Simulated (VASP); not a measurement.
**Run report: Fe, geometry relaxation (part 2 of 2)**

Continued. System: Fe (Im-3m, 1 atom in the cell). Method: Kohn-Sham DFT of a periodic cell, PBE, VASP PAW PBE potentials, recommended, spin-polarised (VASP 6.6.1); cutoff 250 eV, 20×20×20 k-mesh, Gaussian smearing of 0.1 eV, collinear spins. The structure derives from an entry of the Crystallography Open Database.

Geometry of the input (Å; fractional positions):
```
-1.4430  1.4430  1.4430
1.4430  -1.4430  1.4430
1.4430  1.4430  -1.4430
Fe 0.0000  0.0000  0.0000
```

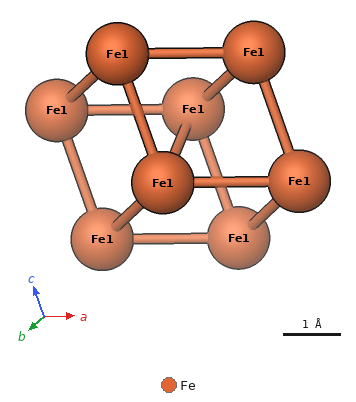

**Figure 1.** The geometry at step 3, counting from 0 (ball-and-stick view of the cell of the calculation, seen at an oblique angle; atoms are numbered from 1 in the order of the input).

Parts of OUTCAR, continued
```
--------------------------------------- Ionic step        2  -------------------------------------------

 number of electron       7.9999991 magnetization       1.9301666

------------------------ aborting loop because EDIFF is reached ----------------------------------------

  FORCE on cell =-STRESS in cart. coord.  units (eV):
  Direction    XX          YY          ZZ          XY          YZ          ZX
  --------------------------------------------------------------------------------------
  -------------------------------------------------------------------------------------
  Total        2.9152007      2.9152007      2.9152007      0.0000000     -0.0000000     -0.0000000
  in kB      487.9449547    487.9449547    487.9449547      0.0000000     -0.0000000     -0.0000000
  external PRESSURE =     487.9449547 kB  Pullay stress =       0.0000000 kB

 VOLUME and BASIS-vectors are now :
 -----------------------------------------------------------------------------
  energy-cutoff  :      250.00
  volume of cell :        9.57
      direct lattice vectors                 reciprocal lattice vectors
    -1.337568630  1.337568630  1.337568630     0.000000000  0.373812595  0.373812595
     1.337568630 -1.337568630  1.337568630     0.373812595  0.000000000  0.373812595
     1.337568630  1.337568630 -1.337568630     0.373812595  0.373812595  0.000000000

 POSITION                                       TOTAL-FORCE (eV/Angst)
 -----------------------------------------------------------------------------------
      0.00000      0.00000      0.00000        -0.000000     -0.000000      0.000000
 -----------------------------------------------------------------------------------
    total drift:                               -0.000000     -0.000000      0.000000

  FREE ENERGIE OF THE ION-ELECTRON SYSTEM (eV)
  ---------------------------------------------------
  free  energy   TOTEN  =        -8.0616404623 eV

  energy  without entropy=       -8.0570441485  energy(sigma->0) =       -8.05934231

--------------------------------------- Ionic step        3  -------------------------------------------

 number of electron       8.0000032 magnetization       2.1367409

------------------------ aborting loop because EDIFF is reached ----------------------------------------

  FORCE on cell =-STRESS in cart. coord.  units (eV):
  Direction    XX          YY          ZZ          XY          YZ          ZX
  --------------------------------------------------------------------------------------
  -------------------------------------------------------------------------------------
  Total       -0.0708556     -0.0708556     -0.0708556      0.0000000     -0.0000000      0.0000000
  in kB      -10.2447225    -10.2447225    -10.2447225      0.0000000     -0.0000000      0.0000000
  external PRESSURE =     -10.2447225 kB  Pullay stress =       0.0000000 kB

 VOLUME and BASIS-vectors are now :
 -----------------------------------------------------------------------------
  energy-cutoff  :      250.00
  volume of cell :       11.08
      direct lattice vectors                 reciprocal lattice vectors
    -1.404455950  1.404455950  1.404455950     0.000000000  0.356009742  0.356009742
     1.404455950 -1.404455950  1.404455950     0.356009742  0.000000000  0.356009742
     1.404455950  1.404455950 -1.404455950     0.356009742  0.356009742  0.000000000

 POSITION                                       TOTAL-FORCE (eV/Angst)
 -----------------------------------------------------------------------------------
      0.00000      0.00000      0.00000        -0.000000      0.000000      0.000000
 -----------------------------------------------------------------------------------
    total drift:                               -0.000000     -0.000000      0.000000

  FREE ENERGIE OF THE ION-ELECTRON SYSTEM (eV)
  ---------------------------------------------------
  free  energy   TOTEN  =        -8.2621419698 eV

  energy  without entropy=       -8.2570458732  energy(sigma->0) =       -8.25959392

--------------------------------------- Ionic step        4  -------------------------------------------

 number of electron       8.0000031 magnetization       2.1286132

------------------------ aborting loop because EDIFF is reached ----------------------------------------

  FORCE on cell =-STRESS in cart. coord.  units (eV):
  Direction    XX          YY          ZZ          XY          YZ          ZX
  --------------------------------------------------------------------------------------
  -------------------------------------------------------------------------------------
  Total       -0.0120311     -0.0120311     -0.0120311      0.0000000      0.0000000      0.0000000
  in kB       -1.7454455     -1.7454455     -1.7454455      0.0000000      0.0000000      0.0000000
  external PRESSURE =      -1.7454455 kB  Pullay stress =       0.0000000 kB

 VOLUME and BASIS-vectors are now :
 -----------------------------------------------------------------------------
  energy-cutoff  :      250.00
  volume of cell :       11.04
      direct lattice vectors                 reciprocal lattice vectors
    -1.402868793  1.402868793  1.402868793     0.000000000  0.356412519  0.356412519
     1.402868793 -1.402868793  1.402868793     0.356412519  0.000000000  0.356412519
     1.402868793  1.402868793 -1.402868793     0.356412519  0.356412519  0.000000000

 POSITION                                       TOTAL-FORCE (eV/Angst)
 -----------------------------------------------------------------------------------
      0.00000      0.00000      0.00000         0.000000      0.000000     -0.000000
 -----------------------------------------------------------------------------------
    total drift:                               -0.000000     -0.000000      0.000000

  FREE ENERGIE OF THE ION-ELECTRON SYSTEM (eV)
  ---------------------------------------------------
  free  energy   TOTEN  =        -8.2622872497 eV

  energy  without entropy=       -8.2573274608  energy(sigma->0) =       -8.25980736

--------------------------------------- Ionic step        5  -------------------------------------------

 number of electron       8.0000031 magnetization       2.1247190

------------------------ aborting loop because EDIFF is reached ----------------------------------------

  FORCE on cell =-STRESS in cart. coord.  units (eV):
  Direction    XX          YY          ZZ          XY          YZ          ZX
  --------------------------------------------------------------------------------------
  -------------------------------------------------------------------------------------
  Total        0.0181431      0.0181431      0.0181431      0.0000000      0.0000000     -0.0000000
  in kB        2.6366762      2.6366762      2.6366762      0.0000000      0.0000000     -0.0000000
  external PRESSURE =       2.6366762 kB  Pullay stress =       0.0000000 kB

 VOLUME and BASIS-vectors are now :
 -----------------------------------------------------------------------------
  energy-cutoff  :      250.00
  volume of cell :       11.02
      direct lattice vectors                 reciprocal lattice vectors
    -1.402066169  1.402066169  1.402066169     0.000000000  0.356616550  0.356616550
     1.402066169 -1.402066169  1.402066169     0.356616550  0.000000000  0.356616550
     1.402066169  1.402066169 -1.402066169     0.356616550  0.356616550  0.000000000

 POSITION                                       TOTAL-FORCE (eV/Angst)
 -----------------------------------------------------------------------------------
      0.00000      0.00000      0.00000         0.000000     -0.000000      0.000000
 -----------------------------------------------------------------------------------
    total drift:                               -0.000000     -0.000000      0.000000

  FREE ENERGIE OF THE ION-ELECTRON SYSTEM (eV)
  ---------------------------------------------------
  free  energy   TOTEN  =        -8.2622842647 eV

  energy  without entropy=       -8.2573966435  energy(sigma->0) =       -8.25984045

--------------------------------------- Ionic step        6  -------------------------------------------

 number of electron       8.0000031 magnetization       2.1299824

------------------------ aborting loop because EDIFF is reached ----------------------------------------

  FORCE on cell =-STRESS in cart. coord.  units (eV):
  Direction    XX          YY          ZZ          XY          YZ          ZX
  --------------------------------------------------------------------------------------
  -------------------------------------------------------------------------------------
  Total       -0.0222505     -0.0222505     -0.0222505      0.0000000      0.0000000      0.0000000
  in kB       -3.2261465     -3.2261465     -3.2261465      0.0000000      0.0000000      0.0000000
  external PRESSURE =      -3.2261465 kB  Pullay stress =       0.0000000 kB

 VOLUME and BASIS-vectors are now :
 -----------------------------------------------------------------------------
  energy-cutoff  :      250.00
  volume of cell :       11.05
      direct lattice vectors                 reciprocal lattice vectors
    -1.403143211  1.403143211  1.403143211     0.000000000  0.356342814  0.356342814
     1.403143211 -1.403143211  1.403143211     0.356342814  0.000000000  0.356342814
     1.403143211  1.403143211 -1.403143211     0.356342814  0.356342814  0.000000000

 POSITION                                       TOTAL-FORCE (eV/Angst)
 -----------------------------------------------------------------------------------
      0.00000      0.00000      0.00000         0.000000     -0.000000     -0.000000
 -----------------------------------------------------------------------------------
    total drift:                               -0.000000      0.000000      0.000000

  FREE ENERGIE OF THE ION-ELECTRON SYSTEM (eV)
  ---------------------------------------------------
  free  energy   TOTEN  =        -8.2622764266 eV

  energy  without entropy=       -8.2572923452  energy(sigma->0) =       -8.25978439

--------------------------------------- Ionic step        7  -------------------------------------------

 number of electron       8.0000031 magnetization       2.1268104

 Free energy of the ion-electron system (eV)
  ---------------------------------------------------
  ext. energy  EPLUGINS =         0.00000000
  ---------------------------------------------------
  free energy    TOTEN  =        -8.26229235 eV

  energy without entropy =       -8.25736566  energy(sigma->0) =       -8.25982901

 E-fermi :   6.1205     XC(G=0): -13.2845

 val. band max:        6.1175633812   @ k =  -0.4500   0.5000   0.4000
 cond. band min:       6.1221703717   @ k =  -0.3500   0.4500   0.2500
 fundamental gap:      0.0046069904
 Fermi energy:         6.1204910916

 spin component 1

 k-point     1 :       0.0000    0.0000    0.0000
  band No.  band energies     occupation
      1      -2.4784      1.00000
      2       3.7956      1.00000
      3       3.7956      1.00000
      4       3.7956      1.00000
      5       5.0416      1.00000
      6       5.0416      1.00000
      7      31.4437      0.00000
      8      31.4437      0.00000
      9      31.4437      0.00000

 k-point     2 :       0.0500    0.0000    0.0000
  band No.  band energies     occupation
      1      -2.3722      1.00000
      2       3.7547      1.00000
      3       3.7786      1.00000
      4       3.8325      1.00000
      5       5.0041      1.00000
      6       5.0330      1.00000
      7      30.7660      0.00000
      8      31.3035      0.00000
      9      31.3913      0.00000

 k-point     3 :       0.1000    0.0000    0.0000
  band No.  band energies     occupation
      1      -2.0588      1.00000
      2       3.6568      1.00000
      3       3.7550      1.00000
      4       4.0002      1.00000
      5       4.9231      1.00000
      6       5.0379      1.00000
      7      29.1118      0.00000
      8      30.7950      0.00000
      9      31.2329      0.00000

 k-point     4 :       0.1500    0.0000    0.0000
  band No.  band energies     occupation
      1      -1.5563      1.00000
      2       3.5230      1.00000
      3       3.7105      1.00000
      4       4.2721      1.00000
      5       4.8500      1.00000
      6       5.0514      1.00000
      7      26.9888      0.00000
      8      29.8974      0.00000
      9      31.0225      0.00000

 k-point     5 :       0.2000    0.0000    0.0000
  band No.  band energies     occupation
      1      -0.9035      1.00000
      2       3.3587      1.00000
      3       3.6414      1.00000
      4       4.6291      1.00000
      5       4.8255      1.00000
      6       5.0729      1.00000
      7      24.6633      0.00000
      8      28.7975      0.00000
      9      30.8022      0.00000

 [... the levels of 18 k-points are left out ...]

 k-point    24 :       0.2500    0.1000    0.0000
  band No.  band energies     occupation
      1       0.7249      1.00000
      2       3.0192      1.00000
      3       3.4937      1.00000
      4       4.8587      1.00000
      5       5.2379      1.00000
      6       5.8714      0.99979
      7      20.1465      0.00000
      8      24.6543      0.00000
      9      28.2617      0.00000

 [... further k-points ...]

 spin component 2

 k-point     1 :       0.0000    0.0000    0.0000
  band No.  band energies     occupation
      1      -2.3081      1.00000
      2       5.6252      1.00000
      3       5.6253      1.00000
      4       5.6253      1.00000
      5       7.7488      0.00000
      6       7.7490      0.00000
      7      31.2062      0.00000
      8      31.2062      0.00000
      9      31.2062      0.00000

 k-point     2 :       0.0500    0.0000    0.0000
  band No.  band energies     occupation
      1      -2.2015      1.00000
      2       5.5798      1.00000
      3       5.6068      1.00000
      4       5.6703      1.00000
      5       7.7028      0.00000
      6       7.7419      0.00000
      7      30.6322      0.00000
      8      31.0959      0.00000
      9      31.1864      0.00000

 k-point     3 :       0.1000    0.0000    0.0000
  band No.  band energies     occupation
      1      -1.8859      1.00000
      2       5.4676      1.00000
      3       5.5737      1.00000
      4       5.8526      0.99992
      5       7.5949      0.00000
      6       7.7479      0.00000
      7      29.1916      0.00000
      8      30.6815      0.00000
      9      31.1192      0.00000

 k-point     4 :       0.1500    0.0000    0.0000
  band No.  band energies     occupation
      1      -1.3760      1.00000
      2       5.3096      1.00000
      3       5.5122      1.00000
      4       6.1484      0.34645
      5       7.4762      0.00000
      6       7.7639      0.00000
      7      27.2819      0.00000
      8      29.8976      0.00000
      9      31.0252      0.00000

 k-point     5 :       0.2000    0.0000    0.0000
  band No.  band energies     occupation
      1      -0.7006      1.00000
      2       5.1161      1.00000
      3       5.4085      1.00000
      4       6.5382      0.00000
      5       7.3943      0.00000
      6       7.7904      0.00000
      7      25.1365      0.00000
      8      28.8707      0.00000
      9      30.9227      0.00000

 [... the levels of 18 k-points are left out ...]

 k-point    24 :       0.2500    0.1000    0.0000
  band No.  band energies     occupation
      1       1.1634      1.00000
      2       4.7113      1.00000
      3       5.0438      1.00000
      4       7.3168      0.00000
      5       7.7431      0.00000
      6       8.0074      0.00000
      7      20.8809      0.00000
      8      25.0404      0.00000
      9      28.8202      0.00000

 [... further k-points ...]

------------------------ aborting loop because EDIFF is reached ----------------------------------------

  FORCE on cell =-STRESS in cart. coord.  units (eV):
  Direction    XX          YY          ZZ          XY          YZ          ZX
  --------------------------------------------------------------------------------------
  -------------------------------------------------------------------------------------
  Total        0.0016821      0.0016821      0.0016821      0.0000000     -0.0000000      0.0000000
  in kB        0.2442258      0.2442258      0.2442258      0.0000000     -0.0000000      0.0000000
  external PRESSURE =       0.2442258 kB  Pullay stress =       0.0000000 kB

 VOLUME and BASIS-vectors are now :
 -----------------------------------------------------------------------------
  energy-cutoff  :      250.00
  volume of cell :       11.03
      direct lattice vectors                 reciprocal lattice vectors
    -1.402498148  1.402498148  1.402498148     0.000000000  0.356506710  0.356506710
     1.402498148 -1.402498148  1.402498148     0.356506710  0.000000000  0.356506710
     1.402498148  1.402498148 -1.402498148     0.356506710  0.356506710  0.000000000

 POSITION                                       TOTAL-FORCE (eV/Angst)
 -----------------------------------------------------------------------------------
      0.00000      0.00000      0.00000        -0.000000      0.000000     -0.000000
 -----------------------------------------------------------------------------------
    total drift:                               -0.000000     -0.000000      0.000000

  FREE ENERGIE OF THE ION-ELECTRON SYSTEM (eV)
  ---------------------------------------------------
  free  energy   TOTEN  =        -8.2622923532 eV

  energy  without entropy=       -8.2573656580  energy(sigma->0) =       -8.25982901

 reached required accuracy - stopping structural energy minimisation

 total charge

# of ion       s       p       d       tot
------------------------------------------
    1        0.501   0.569   6.269   7.338

 magnetization (x)

# of ion       s       p       d       tot
------------------------------------------
    1       -0.013  -0.056   2.192   2.123
```

CONTCAR
```
Fe
   1.00000000000000
    -1.4024981475092069    1.4024981475092069    1.4024981475092069
     1.4024981475092069   -1.4024981475092069    1.4024981475092069
     1.4024981475092069    1.4024981475092069   -1.4024981475092069
  Fe
     1
Direct
     0.0000000000000000    0.0000000000000000    0.0000000000000000

  0.00000000E+00  0.00000000E+00  0.00000000E+00
```

Trajectory as extended XYZ (Å, eV, eV/Å), 7 frames, from step=0 to step=6
```
1
Lattice="-1.4430 1.4430 1.4430 1.4430 -1.4430 1.4430 1.4430 1.4430 -1.4430" Properties=species:S:1:pos:R:3:forces:R:3 step=0 energy=-8.19862
Fe    0.0000    0.0000    0.0000    0.0000   0.0000   0.0000
1
Lattice="-1.3376 1.3376 1.3376 1.3376 -1.3376 1.3376 1.3376 1.3376 -1.3376" Properties=species:S:1:pos:R:3:forces:R:3 step=1 energy=-8.06164
Fe    0.0000    0.0000    0.0000    0.0000   0.0000   0.0000
1
Lattice="-1.4045 1.4045 1.4045 1.4045 -1.4045 1.4045 1.4045 1.4045 -1.4045" Properties=species:S:1:pos:R:3:forces:R:3 step=2 energy=-8.26214
Fe    0.0000    0.0000    0.0000    0.0000   0.0000   0.0000
1
Lattice="-1.4029 1.4029 1.4029 1.4029 -1.4029 1.4029 1.4029 1.4029 -1.4029" Properties=species:S:1:pos:R:3:forces:R:3 step=3 energy=-8.26229
Fe    0.0000    0.0000    0.0000    0.0000   0.0000   0.0000
1
Lattice="-1.4021 1.4021 1.4021 1.4021 -1.4021 1.4021 1.4021 1.4021 -1.4021" Properties=species:S:1:pos:R:3:forces:R:3 step=4 energy=-8.26228
Fe    0.0000    0.0000    0.0000    0.0000   0.0000   0.0000
1
Lattice="-1.4031 1.4031 1.4031 1.4031 -1.4031 1.4031 1.4031 1.4031 -1.4031" Properties=species:S:1:pos:R:3:forces:R:3 step=5 energy=-8.26228
Fe    0.0000    0.0000    0.0000    0.0000   0.0000   0.0000
1
Lattice="-1.4025 1.4025 1.4025 1.4025 -1.4025 1.4025 1.4025 1.4025 -1.4025" Properties=species:S:1:pos:R:3:forces:R:3 step=6 energy=-8.26229
Fe    0.0000    0.0000    0.0000    0.0000   0.0000   0.0000
```

Results in brief

```csv
quantity,value
outcome,converged
space group (tolerance 0.01 Å),Im-3m (229)
electrons treated,8
free energy,−8.2623 eV
Fermi energy,6.120 eV
gap on the k-point mesh,none (metallic)
net moment of the cell,2.13 μB
pressure,0.02 GPa
final volume,11.03 Å³
largest force (length of the vector) at the end,under 0.001 eV/Å
final cell,"a = 2.429 Å, b = 2.429 Å, c = 2.429 Å, α = 109.47°, β = 109.47°, γ = 109.47°"
hardware,"1 thread of AMD EPYC (Zen 3), 64 GiB of memory available, shared host"
wall time,1.7 min
peak memory,0.1 GiB
```

Remarks

The volume changed by more than 5 % on the plane waves of the start, so the result carries a basis error; a second relaxation from the end is advised.

A closer look at the VASP input:

A setting needs another look in the VASP run above. ENCUT = 250 eV lies below the default cutoff (ENMAX) of the Fe potential. An incomplete basis shows most in the stress, where it acts as a false pressure (Pulay stress), and so also in a relaxed cell. The usual choice for stresses is about 1.3 times the largest ENMAX.

The run was repeated with this line in the INCAR, all else as before:

```
ENCUT = 360
```

|  | first run | second run |
| --- | --- | --- |
| relaxed volume per atom (Å³) | 11.03 | 11.32 |
| relaxed length of the first cell vector (Å) | 2.429 | 2.450 |
| size of the cell's net moment (μB) | 2.13 | 2.19 |

With the change the relaxed volume per atom grows by 0.29 Å³ (2.6 %) and the net moment rises by 0.06 μB. As far as this setting goes, the second run's values are the better ones. The other settings and the input cell are as before, and weren't tested.

Both runs used VASP 6.6.1, the later one in a build with local bug fixes that don't change this comparison. The second took 111 s on one core of an Intel Xeon Platinum 8375C, on a shared host.

Launch command:

```sh
cat potpaw_PBE.64/Fe/POTCAR > POTCAR
mpirun -np 1 vasp_std > vasp.out
```
